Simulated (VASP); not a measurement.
# A VASP study of PtSe2 (RPBE): structure first, properties next, part 2 of 6

What structure does PtSe2 take at this level, and what are its properties? The start cell is built, not measured: it takes the structure of COD entry 1537200, PtS2 (space group 164 there), with some of its atoms replaced by other elements, volume scaled by an estimate.

VASP 6.6.1, plane waves and PAW; the level of theory is named at each step.

Still holding for the runs below: The bonds form layers, held to each other by dispersion, which RPBE lacks, so the spacing between them is unreliable.

So far, gap on the k-mesh (eV): step 2 (rough relaxation of the start cell) 1.17.

**3. Full relaxation (RPBE)**

Level of this step: RPBE; plane waves and PAW (Pt, Se) (VASP).

Properties are meant for the cell that this level of theory prefers, so cell and atoms are relaxed first (ISIF = 3) until forces and stress are small; EDIFFG sets the threshold.

INCAR reads:

```
SYSTEM = PtSe2
PREC = Accurate
ENCUT = 400
EDIFF = 1E-06
NELM = 100
ISMEAR = 0
SIGMA = 0.05
LREAL = .FALSE.
ALGO = Normal
GGA = RP
NBANDS = 17
LORBIT = 11
LWAVE = .FALSE.
LCHARG = .FALSE.
IBRION = 2
NSW = 60
ISIF = 3
EDIFFG = -0.01
```

POSCAR reads:

```
PtSe2
1.0
    3.7893089286      0.0000000000      0.0000000000
   -1.8946544643      3.2816376412      0.0000000000
    0.0000000000      0.0000000000      6.7622561419
Pt Se
1 2
Direct
    0.0000000000      0.0000000000      0.0000000000
    0.3333333300      0.6666666700      0.1924690633
    0.6666666700      0.3333333300      0.8075309367
```

KPOINTS reads:

```
Automatic mesh
0
Gamma
6 6 3
0 0 0
```

The projector-augmented-wave data sets are Pt and Se (PBE family, release 64).

On the command line:

```bash
$ mpirun -np 1 vasp_std
```

The log of the run:

```text
[banner, memory and clock lines left out]
running    1 mpi-ranks, on    1 nodes
 distrk:  each k-point on    1 cores,    1 groups
 distr:  one band on    1 cores,    1 groups

 POSCAR found type information on POSCAR PtSe
 POSCAR found :  2 types and       3 ions
 [... a notice as in an earlier step ...]

 LDA part: xc-table for (Slater+PW92), standard interpolation
 POSCAR, INCAR and KPOINTS ok, starting setup
 FFT: planning ... GRIDC
 FFT: planning ... GRID_SOFT
 FFT: planning ... GRID
 WAVECAR not read
 entering main loop
       N       E                     dE             d eps       ncg     rms          rms(c)
DAV:   1     0.995525574588E+02    0.99553E+02   -0.82643E+03   594   0.878E+02
DAV:   2    -0.927360707797E+01   -0.10883E+03   -0.10594E+03   757   0.189E+02
DAV:   3    -0.138202717327E+02   -0.45467E+01   -0.45223E+01   674   0.413E+01
DAV:   4    -0.138640227859E+02   -0.43751E-01   -0.43736E-01   758   0.432E+00
DAV:   5    -0.138647337905E+02   -0.71100E-03   -0.71098E-03   705   0.515E-01    0.113E+01
DAV:   6    -0.132970296687E+02    0.56770E+00   -0.43824E+00   595   0.195E+01    0.669E+00
DAV:   7    -0.130884770436E+02    0.20855E+00   -0.88549E-01   604   0.918E+00    0.339E+00
DAV:   8    -0.130785233368E+02    0.99537E-02   -0.65632E-02   716   0.169E+00    0.744E-01
DAV:   9    -0.130757842620E+02    0.27391E-02   -0.10751E-02   637   0.102E+00    0.206E-01
DAV:  10    -0.130764549508E+02   -0.67069E-03   -0.25896E-03   637   0.307E-01    0.655E-02
DAV:  11    -0.130764874570E+02   -0.32506E-04   -0.91973E-05   753   0.807E-02    0.353E-02
DAV:  12    -0.130765091083E+02   -0.21651E-04   -0.53496E-05   618   0.543E-02    0.573E-03
DAV:  13    -0.130765100986E+02   -0.99032E-06   -0.43509E-06   768   0.135E-02
   1 F= -.13076510E+02 E0= -.13076510E+02  d E =-.130765E+02
 curvature:   0.00 expect dE= 0.000E+00 dE for cont linesearch  0.000E+00
 trial: gam= 0.00000 g(F)=  0.619E-04 g(S)=  0.895E-03 ort = 0.000E+00 (trialstep = 0.100E+01)
 search vector abs. value=  0.957E-03
 bond charge predicted
       N       E                     dE             d eps       ncg     rms          rms(c)
DAV:   1    -0.130784725938E+02   -0.19635E-02   -0.84936E-02   587   0.181E+00    0.209E-01
DAV:   2    -0.130775620680E+02    0.91053E-03   -0.27770E-03   650   0.353E-01    0.936E-02
DAV:   3    -0.130772739889E+02    0.28808E-03   -0.66967E-04   664   0.178E-01    0.436E-02
DAV:   4    -0.130772412867E+02    0.32702E-04   -0.13024E-04   714   0.779E-02    0.210E-02
DAV:   5    -0.130772401655E+02    0.11212E-05   -0.13798E-05   625   0.323E-02    0.858E-03
DAV:   6    -0.130772411528E+02   -0.98728E-06   -0.58545E-06   601   0.159E-02
   2 F= -.13077241E+02 E0= -.13077241E+02  d E =-.731054E-03
[... from here on, the cycles between the ionic steps are left out ...]
   3 F= -.13077474E+02 E0= -.13077474E+02  d E =-.963762E-03
   4 F= -.13077833E+02 E0= -.13077833E+02  d E =-.359277E-03
   5 F= -.13078448E+02 E0= -.13078448E+02  d E =-.974099E-03
   6 F= -.13078501E+02 E0= -.13078501E+02  d E =-.102694E-02
   7 F= -.13078874E+02 E0= -.13078874E+02  d E =-.373474E-03
   8 F= -.13079893E+02 E0= -.13079893E+02  d E =-.139173E-02
   9 F= -.13081465E+02 E0= -.13081465E+02  d E =-.296419E-02
  10 F= -.13082672E+02 E0= -.13082672E+02  d E =-.417081E-02
  11 F= -.13082954E+02 E0= -.13082954E+02  d E =-.282009E-03
  12 F= -.13083688E+02 E0= -.13083688E+02  d E =-.101657E-02
  13 F= -.13084688E+02 E0= -.13084688E+02  d E =-.201685E-02
  14 F= -.13085029E+02 E0= -.13085029E+02  d E =-.235781E-02
  15 F= -.13085166E+02 E0= -.13085166E+02  d E =-.249437E-02
  16 F= -.13085538E+02 E0= -.13085538E+02  d E =-.371931E-03
  17 F= -.13086324E+02 E0= -.13086324E+02  d E =-.115830E-02
  18 F= -.13086364E+02 E0= -.13086364E+02  d E =-.119836E-02
  19 F= -.13086605E+02 E0= -.13086605E+02  d E =-.143917E-02
  20 F= -.13086605E+02 E0= -.13086605E+02  d E =-.143911E-02
 curvature:  -6.84 expect dE=-0.126E-02 dE for cont linesearch -0.192E-07
 trial: gam= 0.13904 g(F)=  0.385E-05 g(S)=  0.181E-03 ort =-0.685E-05 (trialstep = 0.469E+00)
 search vector abs. value=  0.507E-03
 bond charge predicted
       N       E                     dE             d eps       ncg     rms          rms(c)
DAV:   1    -0.130871376965E+02   -0.53171E-03   -0.10196E-02   581   0.789E-01    0.132E-01
DAV:   2    -0.130867526002E+02    0.38510E-03   -0.17785E-03   584   0.419E-01    0.666E-02
DAV:   3    -0.130866703313E+02    0.82269E-04   -0.15889E-04   610   0.125E-01    0.271E-02
DAV:   4    -0.130866509224E+02    0.19409E-04   -0.93338E-05   641   0.500E-02    0.131E-02
DAV:   5    -0.130866512628E+02   -0.34042E-06   -0.25460E-06   595   0.132E-02
  21 F= -.13086651E+02 E0= -.13086651E+02  d E =-.461703E-04
 trial-energy change:   -0.000046  1 .order   -0.000048   -0.000086   -0.000010
 step:   0.5280(harm=  0.5280)  dis= 0.00116  next Energy=   -13.086654 (dE=-0.485E-04)
 reached required accuracy - stopping structural energy minimisation
```

The job ended after 3 min (1 MPI rank of Intel Xeon 6975P-C (Granite Rapids), shared host; peak memory 0.2 GiB).

OUTCAR, selected parts (step 3):

```text
  LATTYP: Found a hexagonal cell.
 ALAT       =     3.7893089286
 C/A-ratio  =     1.7845618474

The static configuration has the point symmetry D_3d.

 Found     17 irreducible k-points:

   k-points           NKPTS =     17   k-points in BZ     NKDIM =     17   number of bands    NBANDS=     17

   dimension x,y,z NGX =    28 NGY =   28 NGZ =   48
   dimension x,y,z NGXF=    56 NGYF=   56 NGZF=   96

   ENCUT  =  400.0 eV  29.40 Ry    5.42 a.u.   6.18  6.18 11.03*2*pi/ulx,y,z

   NELECT =      22.0000    total number of electrons

 E-fermi :   2.0286

 k-point     1 :       0.0000    0.0000    0.0000
  band No.  band energies     occupation
    ...
      7      -1.0110      2.00000
      8       0.4802      2.00000
      9       1.4110      2.00000
     10       1.6494      2.00000
     11       1.6494      2.00000
     12       4.5365      0.00000
     13       4.5365      0.00000
     14       6.0305      0.00000
     15       7.2718      0.00000
     16       9.6802      0.00000
    ...

 k-point     2 :       0.1667    0.0000    0.0000
  band No.  band energies     occupation
    ...
      7      -1.1769      2.00000
      8      -0.1810      2.00000
      9       1.4399      2.00000
     10       1.5752      2.00000
     11       1.7242      2.00000
     12       3.3484      0.00000
     13       4.2533      0.00000
     14       7.0986      0.00000
     15       7.9702      0.00000
     16       9.0751      0.00000
    ...

  Total        0.0094234      0.0094234     -0.0195816      0.0000000      0.0000000      0.0000000
  in kB        0.1639715      0.1639715     -0.3407273      0.0000000      0.0000000      0.0000000
  external PRESSURE =      -0.0042614 kB  Pullay stress =       0.0000000 kB

  energy-cutoff  :      400.00
  volume of cell :       92.08
      direct lattice vectors                 reciprocal lattice vectors
     3.779075921  0.000000000 -0.000000000     0.264614954  0.152775522  0.000000000
    -1.889537961  3.272775598  0.000000000     0.000000000  0.305551044  0.000000000
    -0.000000000 -0.000000000  7.444738152     0.000000000 -0.000000000  0.134323059

 POSITION                                       TOTAL-FORCE (eV/Angst)
 -----------------------------------------------------------------------------------
      3.77908     -0.00000      7.44474        -0.000000     -0.000000      0.000000
     -0.00000      2.18185      1.30715         0.000000      0.000000     -0.003459
      1.88954      1.09093      6.13759        -0.000000     -0.000000      0.003459
 -----------------------------------------------------------------------------------
    total drift:                                0.000000      0.000000      0.000000

  FREE ENERGIE OF THE ION-ELECTRON SYSTEM (eV)
  ---------------------------------------------------
  free  energy   TOTEN  =       -13.0866512628 eV

  energy  without entropy=      -13.0866512628  energy(sigma->0) =      -13.08665126

 total charge
# of ion       s       p       d       tot
------------------------------------------
    1        0.662   0.662   7.972   9.296
    2        1.476   2.238   0.052   3.766
    3        1.476   2.238   0.052   3.766
--------------------------------------------------
tot          3.614   5.138   8.076  16.829

[... 2 parts as in an earlier step ...]

[... 7 further parts left out ...]
```

CONTCAR:

```
PtSe2
   1.00000000000000
     3.7790759213459530    0.0000000000000000   -0.0000000000000000
    -1.8895379606729765    3.2727755983179176    0.0000000000000003
    -0.0000000000000002   -0.0000000000000002    7.4447381517646809
  Pt              Se
     1     2
Direct
     1.0000000000000000    0.0000000000000000    1.0000000000000000
     0.3333333300000021    0.6666666699999979    0.1755799952706954
     0.6666666699999979    0.3333333300000021    0.8244200047293045
```

Step by step:

| step | energy less that of the first step (eV) | largest force (eV/Å) | pressure (GPa) | volume (Å³) |
| --- | --- | --- | --- | --- |
| 1 | 0.0000 | 0.0253 | -0.03 | 84.09 |
| 2 | -0.0007 | 0.0124 | 0.17 | 84.02 |
| 3 | -0.0010 | 0.0023 | 0.36 | 83.97 |
| 4 | -0.0013 | 0.0199 | 0.27 | 84.11 |
| 5 | -0.0019 | 0.0757 | 0.05 | 84.53 |
| 6 | -0.0020 | 0.0976 | -0.04 | 84.70 |
| 7 | -0.0024 | 0.0946 | -0.01 | 84.84 |
| 8 | -0.0034 | 0.0845 | 0.06 | 85.23 |
| 9 | -0.0050 | 0.0628 | 0.21 | 86.03 |
| 10 | -0.0062 | 0.0122 | 0.56 | 87.60 |
| 11 | -0.0064 | 0.0173 | 0.51 | 87.77 |
| 12 | -0.0072 | 0.0340 | 0.38 | 88.29 |
| 13 | -0.0082 | 0.0646 | 0.14 | 89.33 |
| 14 | -0.0085 | 0.1212 | -0.31 | 91.43 |
| 15 | -0.0087 | 0.0980 | -0.14 | 90.62 |
| 16 | -0.0090 | 0.0839 | -0.10 | 90.80 |
| 17 | -0.0098 | 0.0401 | -0.01 | 91.36 |
| 18 | -0.0099 | 0.0514 | 0.19 | 92.47 |
| 19 | -0.0101 | 0.0087 | 0.10 | 91.94 |
| 20 | -0.0101 | 0.0063 | 0.09 | 91.91 |
| 21 | -0.0101 | 0.0035 | 0.00 | 92.08 |

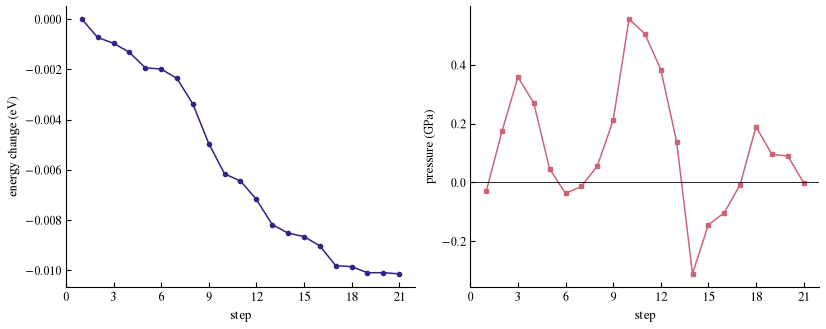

Energy and pressure along the relaxation.

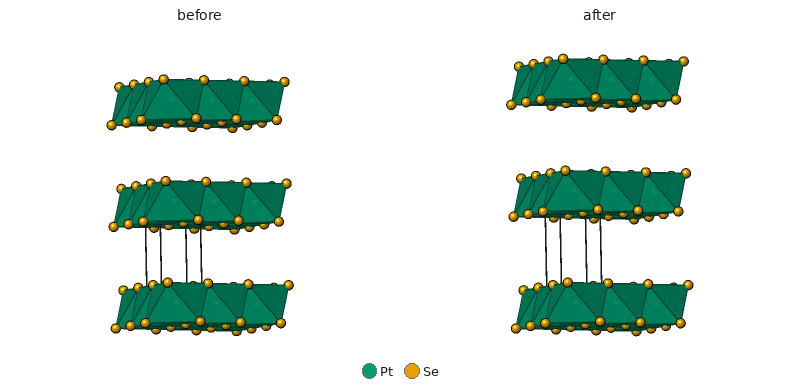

Before and after, at one scale.

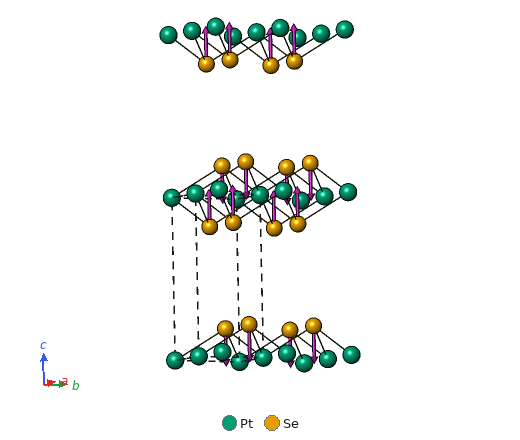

Displacements in the relaxation, exaggerated, measured against the changing cell; the longest in the cell stands for 0.13 Å. Bonds to atoms that aren't drawn are left out. 2×2×2 cells are drawn. Some periodic images of atoms are drawn too.

| conventional cell, symmetrised | before | after | change |
| --- | --- | --- | --- |
| a (Å) | 3.789 | 3.779 | -0.3 % |
| b (Å) | 3.789 | 3.779 | -0.3 % |
| c (Å) | 6.762 | 7.445 | +10.1 % |
| volume (Å³/atom) | 28.03 | 30.69 | +9.5 % |

The atoms that moved most (Å, as changes of fractional coordinates times the final cell):

| atom | dx | dy | dz | length |
| --- | --- | --- | --- | --- |
| Se3 | 0.000 | 0.000 | 0.126 | 0.126 |
| Se2 | 0.000 | 0.000 | -0.126 | 0.126 |

Final coordinates:

```
Pt Se
1.0
     3.77908    0.00000    0.00000
    -1.88954    3.27278    0.00000
     0.00000    0.00000    7.44474
Pt Se
1 2
Direct
  0.00000 0.00000 0.00000
  0.33333 0.66667 0.17558
  0.66667 0.33333 0.82442
```

Numbers from this step:

- irreducible k-points: 17
- free energy (TOTEN): -13.09 eV
- Fermi energy: 2.029 eV
- pressure: -4.26e-4 GPa
- valence top at k: 0.1667, 0.1667, 0
- conduction bottom at k: 0, 0.1667, 0.3333
- least direct gap at k: 0.1667, 0, 0
- SCF cycles over all ionic steps: 151
- gap on the k-mesh: 1.552 eV
- least direct gap on the k-mesh: 1.624 eV

It ends with a largest force of 0.003 eV/Å and a pressure of 0.00 GPa.

**A fault in the set-up: LASPH was left off**

The input of the cell relaxation in step 3 doesn't set LASPH, which is off by default. Inside the PAW spheres, exchange and correlation then miss part of what the density's non-spherical shape contributes. That usually matters most for d and f shells, such as those of Pt, and VASP doesn't warn of it.

The rerun turns LASPH on. Its thresholds are tighter too, and the first input is also run with tightened thresholds, to tell their effect from the setting's. Changes to INCAR:

```diff
-EDIFF = 1E-06
+EDIFF = 1E-08
-NELM = 100
+NELM = 300
-NSW = 60
+NSW = 200
-EDIFFG = -0.01
+EDIFFG = -0.0035
+KPAR = 2
+LASPH = .TRUE.
```

KPAR shares the k points among the ranks. Started by `mpirun -np 2 vasp_std`, it ends with:

```text
DAV:   5    -0.131053565333E+02    0.29435E-07   -0.27472E-08   600   0.103E-03    0.276E-04
DAV:   6    -0.131053565208E+02    0.12474E-07   -0.41287E-09   529   0.445E-04    0.124E-04
DAV:   7    -0.131053565145E+02    0.63430E-08   -0.17270E-09   463   0.281E-04
  22 F= -.13105357E+02 E0= -.13105357E+02  d E =-.158377E-05
 trial-energy change:   -0.000002  1 .order   -0.000002   -0.000002   -0.000001
 step:   1.7102(harm=  1.7102)  dis= 0.00032  next Energy=   -13.105358 (dE=-0.347E-05)
 reached required accuracy - stopping structural energy minimisation
```

The runs side by side:

| run | LASPH | gap (eV) | direct gap (eV) | volume (Å³/atom) | lattice constant c (Å) | wall time |
| --- | --- | --- | --- | --- | --- | --- |
| first run | off | 1.552 | 1.624 | 30.692 | 7.445 | 3 min |
| tighter thresholds | off | 1.550 | 1.620 | 30.630 | 7.427 | 2.2 min |
| rerun | on | 1.557 | 1.621 | 30.460 | 7.385 | 2.9 min |

The first run was on 1 MPI rank of Intel Xeon 6975P-C (Granite Rapids), shared host. The new runs used another build of VASP 6.6.1, on 2 MPI ranks of AMD EPYC (Zen 4) in a virtual machine, shared host.

Other runs of this study shared this setting, and were rerun too:

| run | quantity | first | rerun | wall time, on various hosts |
| --- | --- | --- | --- | --- |
| RPBE cell relaxation, 5×5×3 mesh | gap (eV) | 1.175 | 1.187 | 66 s (1 rank) → 73 s (2 ranks) |

The volume goes from 30.692 to 30.460 Å³/atom (-0.8 %) and the lattice constant c goes from 7.445 to 7.385 Å (-0.8 %). These values supersede the first ones. Other numbers and conclusions above still rest on the first settings, and may be off too.

[end of part 2 of 6]

[Lines on the potential files, build, host, timing and source positions are cut from VASP's logs without a mark.]

[Logs are printed without paths, hosts, clocks, repeated set-up lines and the standing remarks that a program may print on its own settings, such as how far it seeks lower states.]

[Hosts, paths, dates, database ids (printed as entryN), source tags and the programs' standing remarks are cut or masked in the printed files.]

[In band tables of VASP the shares of atoms and orbitals are scaled to a sum of 1 inside the atoms' spheres.]
